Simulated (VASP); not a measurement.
# Ga3Sb: geometry relaxation (part 4 of 6)

The same run, continued: Ga3Sb (8 atoms in the cell); Kohn-Sham DFT of a periodic cell, PBE, VASP PAW PBE potentials, recommended, no spin polarisation (VASP 6.6.1); cutoff 520 eV, 6×5×3 k-mesh, Gaussian smearing of 0.15 eV. The structure was built on a prototype by a generator; it need not be a known phase.

Geometry of the input (Å; fractional positions):
```
4.1322  0.0432  -0.0185
-0.2424  5.0475  0.0214
-0.2898  -0.1168  8.4312
Ga 0.9775  0.5011  0.2596
Ga 0.0784  0.4949  0.7779
Ga 0.6067  0.4998  0.9966
Ga 0.5271  0.5050  0.5116
Ga 0.9336  0.9437  0.0067
Ga 0.9721  0.8727  0.5037
Sb 0.5064  0.0489  0.2530
Sb 0.5076  0.0582  0.7335
```

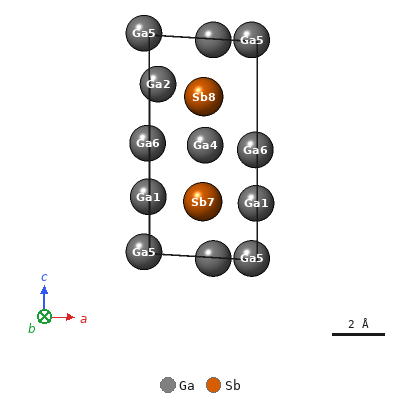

*The geometry at step 2, counting from 0 (spheres-only view of the cell of the calculation, along the b axis; atoms are numbered from 1 in the order of the input).*

Parts of OUTCAR, continued:
```
  FORCE on cell =-STRESS in cart. coord.  units (eV):
  Direction    XX          YY          ZZ          XY          YZ          ZX
  --------------------------------------------------------------------------------------
  -------------------------------------------------------------------------------------
  Total        0.1274558      0.2036937      0.1453621      0.0288659     -0.0106671     -0.0094134
  in kB        1.1530779      1.8427926      1.3150739      0.2611463     -0.0965036     -0.0851618
  external PRESSURE =       1.4369815 kB  Pullay stress =       0.0000000 kB

 VOLUME and BASIS-vectors are now :
 -----------------------------------------------------------------------------
  energy-cutoff  :      520.00
  volume of cell :      177.10
      direct lattice vectors                 reciprocal lattice vectors
     4.171274805  0.085696145 -0.021784147     0.239595877  0.009005334  0.008812182
    -0.192240822  5.072966834  0.042707677    -0.004036233  0.196954133  0.001926801
    -0.304296184 -0.088056524  8.363545896     0.000644675 -0.000982272  0.119579624

 POSITION                                       TOTAL-FORCE (eV/Angst)
 -----------------------------------------------------------------------------------
     -0.03095      2.53574      2.17021        -0.006426      0.000839     -0.014190
     -0.17407      2.47864      6.47750         0.007825     -0.046499     -0.005959
      2.20713      2.54373      0.05276        -0.025355      0.027923     -0.001224
      1.95227      2.45422      4.32244         0.002641      0.009967      0.023128
      3.96297      4.85411      0.03208        -0.000060     -0.033382     -0.014664
      3.80310      4.59262      4.18345         0.005502      0.009374      0.005095
      1.96417      0.35776      2.08528         0.025761      0.005166      0.006142
      1.77689      0.17502      6.20085        -0.009888      0.026613      0.001673
 -----------------------------------------------------------------------------------
    total drift:                               -0.022586      0.008633     -0.015440

  FREE ENERGIE OF THE ION-ELECTRON SYSTEM (eV)
  ---------------------------------------------------
  free  energy   TOTEN  =       -25.2251399963 eV

  energy  without entropy=      -25.1945004432  energy(sigma->0) =      -25.20982022

--------------------------------------- Ionic step       44  -------------------------------------------

 number of electron      88.0000108 magnetization

 Free energy of the ion-electron system (eV)
  ---------------------------------------------------
  ext. energy  EPLUGINS =         0.00000000
  ---------------------------------------------------
  free energy    TOTEN  =       -25.22543668 eV

  energy without entropy =      -25.19486738  energy(sigma->0) =      -25.21015203

 E-fermi :   5.8940     XC(G=0): -10.4470

 val. band max:        5.8652739818   @ k =   0.1667   0.0000   0.3333
 cond. band min:       5.8953235909   @ k =   0.1667   0.4000   0.0000
 fundamental gap:      0.0300496091
 Fermi energy:         5.8939519746

 k-point     1 :       0.0000    0.0000    0.0000
  band No.  band energies     occupation
      1      -9.1417      2.00000
      2      -9.0974      2.00000
      3      -9.0729      2.00000
      4      -9.0625      2.00000
      5      -9.0500      2.00000
      6      -9.0459      2.00000
      7      -9.0167      2.00000
      8      -9.0073      2.00000
      9      -8.9917      2.00000
     10      -8.9821      2.00000
     11      -8.9749      2.00000
     12      -8.9734      2.00000
     13      -8.9663      2.00000
     14      -8.9632      2.00000
     15      -8.9519      2.00000
     16      -8.9473      2.00000
     17      -8.9411      2.00000
     18      -8.9293      2.00000
     19      -8.9120      2.00000
     20      -8.9053      2.00000
     21      -8.9043      2.00000
     22      -8.8932      2.00000
     23      -8.8903      2.00000
     24      -8.8756      2.00000
     25      -8.8588      2.00000
     26      -8.8538      2.00000
     27      -8.8367      2.00000
     28      -8.8344      2.00000
     29      -8.8239      2.00000
     30      -8.7648      2.00000
     31      -5.6203      2.00000
     32      -4.2232      2.00000
     33      -2.5030      2.00000
     34      -0.3235      2.00000
     35       0.9617      2.00000
     36       1.3380      2.00000
     37       2.5437      2.00000
     38       3.1426      2.00000
     39       3.2916      2.00000
     40       3.3813      2.00000
     41       3.8686      2.00000
     42       4.1005      2.00000
     43       4.3051      2.00000
     44       5.1962      2.00000
     45       6.4907      0.00000
     46       7.3769      0.00000
     47       7.4704      0.00000
     48       8.1018      0.00000
     49       8.2412      0.00000
     50       9.0385      0.00000
     51       9.5820      0.00000
     52      10.1461      0.00000

 k-point     2 :       0.1667   -0.0000   -0.0000
  band No.  band energies     occupation
      1      -9.1212      2.00000
      2      -9.0811      2.00000
      3      -9.0667      2.00000
      4      -9.0571      2.00000
      5      -9.0447      2.00000
      6      -9.0370      2.00000
      7      -9.0280      2.00000
      8      -9.0214      2.00000
      9      -9.0094      2.00000
     10      -8.9913      2.00000
     11      -8.9813      2.00000
     12      -8.9686      2.00000
     13      -8.9655      2.00000
     14      -8.9498      2.00000
     15      -8.9439      2.00000
     16      -8.9395      2.00000
     17      -8.9329      2.00000
     18      -8.9259      2.00000
     19      -8.9142      2.00000
     20      -8.9078      2.00000
     21      -8.9041      2.00000
     22      -8.8935      2.00000
     23      -8.8883      2.00000
     24      -8.8713      2.00000
     25      -8.8688      2.00000
     26      -8.8598      2.00000
     27      -8.8428      2.00000
     28      -8.8379      2.00000
     29      -8.8305      2.00000
     30      -8.7899      2.00000
     31      -5.4018      2.00000
     32      -4.0223      2.00000
     33      -2.2586      2.00000
     34      -0.4175      2.00000
     35       0.8251      2.00000
     36       1.1286      2.00000
     37       1.9953      2.00000
     38       2.5371      2.00000
     39       3.2204      2.00000
     40       3.5192      2.00000
     41       3.7554      2.00000
     42       3.9959      2.00000
     43       4.3442      2.00000
     44       5.2245      2.00000
     45       6.3654      0.00001
     46       7.2518      0.00000
     47       7.6131      0.00000
     48       8.1199      0.00000
     49       8.3540      0.00000
     50       8.8616      0.00000
     51       9.1568      0.00000
     52       9.4763      0.00000

 k-point     3 :       0.3333   -0.0000    0.0000
  band No.  band energies     occupation
      1      -9.0768      2.00000
      2      -9.0593      2.00000
      3      -9.0518      2.00000
      4      -9.0452      2.00000
      5      -9.0416      2.00000
      6      -9.0350      2.00000
      7      -9.0316      2.00000
      8      -9.0274      2.00000
      9      -9.0014      2.00000
     10      -8.9920      2.00000
     11      -8.9784      2.00000
     12      -8.9662      2.00000
     13      -8.9582      2.00000
     14      -8.9551      2.00000
     15      -8.9441      2.00000
     16      -8.9421      2.00000
     17      -8.9252      2.00000
     18      -8.9183      2.00000
     19      -8.9164      2.00000
     20      -8.9118      2.00000
     21      -8.9065      2.00000
     22      -8.8977      2.00000
     23      -8.8896      2.00000
     24      -8.8867      2.00000
     25      -8.8790      2.00000
     26      -8.8650      2.00000
     27      -8.8624      2.00000
     28      -8.8512      2.00000
     29      -8.8407      2.00000
     30      -8.8283      2.00000
     31      -4.7878      2.00000
     32      -3.5006      2.00000
     33      -1.6240      2.00000
     34      -1.4628      2.00000
     35       0.1871      2.00000
     36       0.8952      2.00000
     37       1.3452      2.00000
     38       2.3613      2.00000
     39       3.2542      2.00000
     40       3.4654      2.00000
     41       3.9597      2.00000
     42       4.4165      2.00000
     43       4.5237      2.00000
     44       5.3863      2.00000
     45       5.5939      1.99533
     46       6.2402      0.00110
     47       6.6394      0.00000
     48       6.8325      0.00000
     49       7.4282      0.00000
     50       7.6591      0.00000
     51       8.5706      0.00000
     52       8.8419      0.00000

 k-point     4 :       0.5000   -0.0000   -0.0000
  band No.  band energies     occupation
      1      -9.0852      2.00000
      2      -9.0508      2.00000
      3      -9.0476      2.00000
      4      -9.0401      2.00000
      5      -9.0301      2.00000
      6      -9.0271      2.00000
      7      -9.0073      2.00000
      8      -8.9929      2.00000
      9      -8.9905      2.00000
     10      -8.9792      2.00000
     11      -8.9705      2.00000
     12      -8.9651      2.00000
     13      -8.9618      2.00000
     14      -8.9575      2.00000
     15      -8.9543      2.00000
     16      -8.9484      2.00000
     17      -8.9439      2.00000
     18      -8.9364      2.00000
     19      -8.9261      2.00000
     20      -8.9151      2.00000
     21      -8.9088      2.00000
     22      -8.9011      2.00000
     23      -8.8941      2.00000
     24      -8.8927      2.00000
     25      -8.8873      2.00000
     26      -8.8817      2.00000
     27      -8.8739      2.00000
     28      -8.8487      2.00000
     29      -8.8411      2.00000
     30      -8.8309      2.00000
     31      -4.2220      2.00000
     32      -3.1136      2.00000
     33      -2.4895      2.00000
     34      -0.6613      2.00000
     35      -0.3947      2.00000
     36       0.0135      2.00000
     37       1.3429      2.00000
     38       2.5521      2.00000
     39       3.2725      2.00000
     40       4.1213      2.00000
     41       4.1309      2.00000
     42       4.7088      2.00000
     43       4.8928      2.00000
     44       5.1177      2.00000
     45       5.4010      2.00000
     46       5.5019      1.99978
     47       6.1840      0.00625
     48       6.3673      0.00001
     49       6.5676      0.00000
     50       7.1526      0.00000
     51       7.4139      0.00000
     52       7.6436      0.00000

 k-point     5 :       0.0000    0.2000   -0.0000
  band No.  band energies     occupation
      1      -9.1413      2.00000
      2      -9.0910      2.00000
      3      -9.0647      2.00000
      4      -9.0554      2.00000
      5      -9.0477      2.00000
      6      -9.0384      2.00000
      7      -9.0177      2.00000
      8      -9.0054      2.00000
      9      -8.9879      2.00000
     10      -8.9817      2.00000
     11      -8.9768      2.00000
     12      -8.9691      2.00000
     13      -8.9675      2.00000
     14      -8.9644      2.00000
     15      -8.9511      2.00000
     16      -8.9471      2.00000
     17      -8.9401      2.00000
     18      -8.9306      2.00000
     19      -8.9114      2.00000
     20      -8.9081      2.00000
     21      -8.9054      2.00000
     22      -8.8958      2.00000
     23      -8.8939      2.00000
     24      -8.8747      2.00000
     25      -8.8670      2.00000
     26      -8.8561      2.00000
     27      -8.8446      2.00000
     28      -8.8416      2.00000
     29      -8.8300      2.00000
     30      -8.7649      2.00000
     31      -5.4211      2.00000
     32      -4.0623      2.00000
     33      -2.2770      2.00000
     34      -1.6596      2.00000
     35       0.2312      2.00000
     36       1.1813      2.00000
     37       2.2382      2.00000
     38       3.5314      2.00000
     39       3.5973      2.00000
     40       4.3321      2.00000
     41       4.4384      2.00000
     42       4.6026      2.00000
     43       5.1650      2.00000
     44       5.6895      1.94604
     45       6.7225      0.00000
     46       7.0478      0.00000
     47       7.1400      0.00000
     48       7.8816      0.00000
     49       7.9302      0.00000
     50       8.4855      0.00000
     51       8.9167      0.00000
     52       9.1654      0.00000

 [... the levels of 18 k-points are left out ...]

 k-point    24 :       0.1667    0.2000    0.3333
  band No.  band energies     occupation
      1      -9.1033      2.00000
      2      -9.0820      2.00000
      3      -9.0572      2.00000
      4      -9.0549      2.00000
      5      -9.0507      2.00000
      6      -9.0369      2.00000
      7      -9.0292      2.00000
      8      -9.0176      2.00000
      9      -9.0058      2.00000
     10      -9.0024      2.00000
     11      -8.9864      2.00000
     12      -8.9733      2.00000
     13      -8.9653      2.00000
     14      -8.9563      2.00000
     15      -8.9395      2.00000
     16      -8.9343      2.00000
     17      -8.9270      2.00000
     18      -8.9155      2.00000
     19      -8.9124      2.00000
     20      -8.9072      2.00000
     21      -8.9015      2.00000
     22      -8.8931      2.00000
     23      -8.8831      2.00000
     24      -8.8754      2.00000
     25      -8.8696      2.00000
     26      -8.8614      2.00000
     27      -8.8524      2.00000
     28      -8.8419      2.00000
     29      -8.8310      2.00000
     30      -8.8109      2.00000
     31      -4.9635      2.00000
     32      -4.4145      2.00000
     33      -1.4164      2.00000
     34      -1.2745      2.00000
     35      -0.0240      2.00000
     36       0.9138      2.00000
     37       1.5133      2.00000
     38       1.9070      2.00000
     39       3.2431      2.00000
     40       4.0418      2.00000
     41       4.3786      2.00000
     42       4.9281      2.00000
     43       5.1684      2.00000
     44       5.4076      2.00000
     45       6.3430      0.00002
     46       6.9629      0.00000
     47       7.5499      0.00000
     48       7.9832      0.00000
     49       8.5026      0.00000
     50       8.6760      0.00000
     51       9.0172      0.00000
     52       9.3445      0.00000

 [... further k-points ...]

------------------------ aborting loop because EDIFF is reached ----------------------------------------

  FORCE on cell =-STRESS in cart. coord.  units (eV):
  Direction    XX          YY          ZZ          XY          YZ          ZX
  --------------------------------------------------------------------------------------
  -------------------------------------------------------------------------------------
  Total        0.0942799      0.1982725      0.1090174      0.0249161     -0.0216794     -0.0092064
  in kB        0.8530904      1.7940650      0.9864424      0.2254532     -0.1961658     -0.0833037
  external PRESSURE =       1.2111992 kB  Pullay stress =       0.0000000 kB

 VOLUME and BASIS-vectors are now :
 -----------------------------------------------------------------------------
  energy-cutoff  :      520.00
  volume of cell :      177.07
      direct lattice vectors                 reciprocal lattice vectors
     4.170209429  0.086458521 -0.022023810     0.239656938  0.008961260  0.008826721
    -0.191282315  5.073673483  0.042555883    -0.004072546  0.196926101  0.001932904
    -0.304710957 -0.088387935  8.363033558     0.000651853 -0.000978473  0.119587245

 POSITION                                       TOTAL-FORCE (eV/Angst)
 -----------------------------------------------------------------------------------
     -0.03099      2.53607      2.16937         0.002198     -0.001650     -0.002257
     -0.17360      2.47628      6.47668        -0.002138     -0.015614     -0.004392
      2.20564      2.54581      0.05246        -0.012081      0.010592     -0.000981
      1.95218      2.45524      4.32309        -0.000915      0.002644     -0.000328
      3.96269      4.85394      0.03107        -0.003646     -0.016266     -0.000867
      3.80303      4.59423      4.18298         0.000278      0.001061     -0.000234
      1.96511      0.35850      2.08546         0.020590      0.011978      0.004744
      1.77557      0.17667      6.20031        -0.004287      0.007253      0.004317
 -----------------------------------------------------------------------------------
    total drift:                               -0.027019      0.021646     -0.013773

  FREE ENERGIE OF THE ION-ELECTRON SYSTEM (eV)
  ---------------------------------------------------
  free  energy   TOTEN  =       -25.2254366801 eV

  energy  without entropy=      -25.1948673753  energy(sigma->0) =      -25.21015203

 reached required accuracy - stopping structural energy minimisation
```

CONTCAR:
```
Ga3Sb
   1.00000000000000
     4.1702094291339433    0.0864585209596511   -0.0220238097653797
    -0.1912823151126301    5.0736734829072310    0.0425558830172668
    -0.3047109569789174   -0.0883879354847288    8.3630335580532353
  Ga              Sb
     6     2
Direct
     0.0344487320720275    0.5037384953458025    0.2569273065435719
     0.0377539816382448    0.5008693437347704    0.7719920803796558
     0.5518727449470772    0.4924556464217653    0.0052201709489538
     0.5280147509876191    0.4839067680412171    0.5158568917655211
     0.9934588111903909    0.9397884324901701    0.0015488066485226
     0.9895142778585853    0.8973201255539365    0.4982145037775278
     0.4925719792980245    0.0666268783208215    0.2503249441154389
     0.4818403420080217    0.0395448600915069    0.7424626658208088

  0.00000000E+00  0.00000000E+00  0.00000000E+00
  0.00000000E+00  0.00000000E+00  0.00000000E+00
  0.00000000E+00  0.00000000E+00  0.00000000E+00
  0.00000000E+00  0.00000000E+00  0.00000000E+00
  0.00000000E+00  0.00000000E+00  0.00000000E+00
  0.00000000E+00  0.00000000E+00  0.00000000E+00
  0.00000000E+00  0.00000000E+00  0.00000000E+00
  0.00000000E+00  0.00000000E+00  0.00000000E+00
```

Trajectory as extended XYZ (Å, eV, eV/Å), 44 frames, from step=0 to step=43:
```
8
Lattice="4.1322 0.0432 -0.0185 -0.2424 5.0475 0.0214 -0.2898 -0.1168 8.4312" Properties=species:S:1:pos:R:3:forces:R:3 step=0 energy=-24.85692
Ga    3.8424    2.5411    2.1814    0.5959  -0.0943   0.0391
Ga   -0.0214    2.4106    6.5676    0.0685   0.0963   0.0020
Ga    2.0969    2.4323    8.4023   -0.6523  -0.5094  -0.0838
Ga    1.9076    2.5121    4.3146   -0.4836  -0.4679   0.0161
Ga    3.6273    4.8028    0.0594    0.7254   0.4484  -0.0075
Ga    3.6595    4.3883    4.2473    0.4967   0.4345   0.0678
Sb    2.0075    0.2391    2.1247   -0.5767   0.1657  -0.0230
Sb    1.8710    0.2298    6.1758   -0.1739  -0.0733  -0.0107
8
Lattice="4.1770 0.0690 -0.0450 -0.2143 5.1175 0.0266 -0.3475 -0.1143 8.4830" Properties=species:S:1:pos:R:3:forces:R:3 step=1 energy=-25.01355
Ga    3.9143    2.5976    2.1733    0.4027  -0.1131   0.0278
Ga   -0.0455    2.4539    6.6084   -0.0449   0.0836   0.0175
Ga    2.0487    2.4603    8.4366   -0.3659  -0.2380  -0.0245
Ga    1.8921    2.5393    4.3307   -0.2080  -0.2375  -0.0044
Ga    3.7307    4.9150    0.0394    0.4720   0.1965   0.0666
Ga    3.7228    4.4971    4.2554    0.2193   0.2125   0.0483
Sb    1.9889    0.2642    2.1237   -0.3746   0.1687  -0.0837
Sb    1.8445    0.2452    6.2001   -0.1006  -0.0727  -0.0475
8
Lattice="4.2114 0.0889 -0.0654 -0.1927 5.1713 0.0306 -0.3919 -0.1124 8.5229" Properties=species:S:1:pos:R:3:forces:R:3 step=2 energy=-25.04701
Ga    3.9697    2.6412    2.1670    0.2711  -0.1065   0.0030
Ga   -0.0640    2.4873    6.6399   -0.1182   0.0816   0.0114
Ga    2.0113    2.4815    8.4630   -0.1938  -0.1233   0.0239
Ga    1.8800    2.5599    4.3431   -0.0624  -0.1400  -0.0317
Ga    3.8106    5.0017    0.0238    0.3075   0.0714   0.1000
Ga    3.7717    4.5811    4.2615    0.0875   0.1110   0.0336
Sb    1.9744    0.2834    2.1231   -0.2449   0.1791  -0.1184
Sb    1.8240    0.2570    6.2189   -0.0467  -0.0733  -0.0219
8
Lattice="4.1847 0.0971 -0.0744 -0.1806 5.1347 0.0325 -0.4093 -0.1097 8.4371" Properties=species:S:1:pos:R:3:forces:R:3 step=3 energy=-25.10817
Ga    3.9710    2.6242    2.1375    0.2072  -0.0708  -0.0122
Ga   -0.0789    2.4783    6.5740   -0.1773   0.1144  -0.0016
Ga    1.9609    2.4547    8.3729   -0.1197  -0.0510   0.0768
Ga    1.8505    2.5308    4.2940    0.0339  -0.0716  -0.0183
Ga    3.8274    4.9874    0.0217    0.2411  -0.0174   0.0492
Ga    3.7615    4.5728    4.2140    0.0085   0.0622  -0.0132
Sb    1.9330    0.2993    2.0901   -0.1672   0.1459  -0.1084
Sb    1.7926    0.2556    6.1502   -0.0265  -0.1116   0.0277
```

(Continued in part 5 of 6.)

Cost: the PBE cell relaxation behind this (8 atoms in its input) needed 14 min on 4 MPI ranks of Intel Xeon Platinum 8488C (Sapphire Rapids). Launch command: `mpirun -np 4 vasp_std > vasp.out`. The host was shared with other jobs, which can slow a run.

A closer look at the VASP input:

The output of the VASP run above holds a warning:

```
You have a (more or less) 'small supercell' and for smaller cells
it is recommended to use the reciprocal-space projection scheme!
The real-space optimization is not efficient for small cells and it
is also less accurate ...
Therefore, set LREAL=.FALSE. in the INCAR file.
```

LREAL = Auto evaluates the projectors on a real-space grid. That approximation is meant to save time in large cells, and LREAL = .FALSE. avoids its error.

So the calculation was run again with this line in the INCAR, and nothing else changed:

```
LREAL = .FALSE.
```

The warning no longer appears.

|  | first run | second run |
| --- | --- | --- |
| energy per atom, σ → 0 (eV) | -3.1513 | -3.1516 |
| relaxed volume per atom (Å³) | 22.13 | 22.15 |

Here the values hardly move, which could only be known by checking.

Both runs used VASP 6.6.1, the later one in a build with local bug fixes. The second took 49 min on one core of an Intel Xeon 6975P-C, on a shared host.
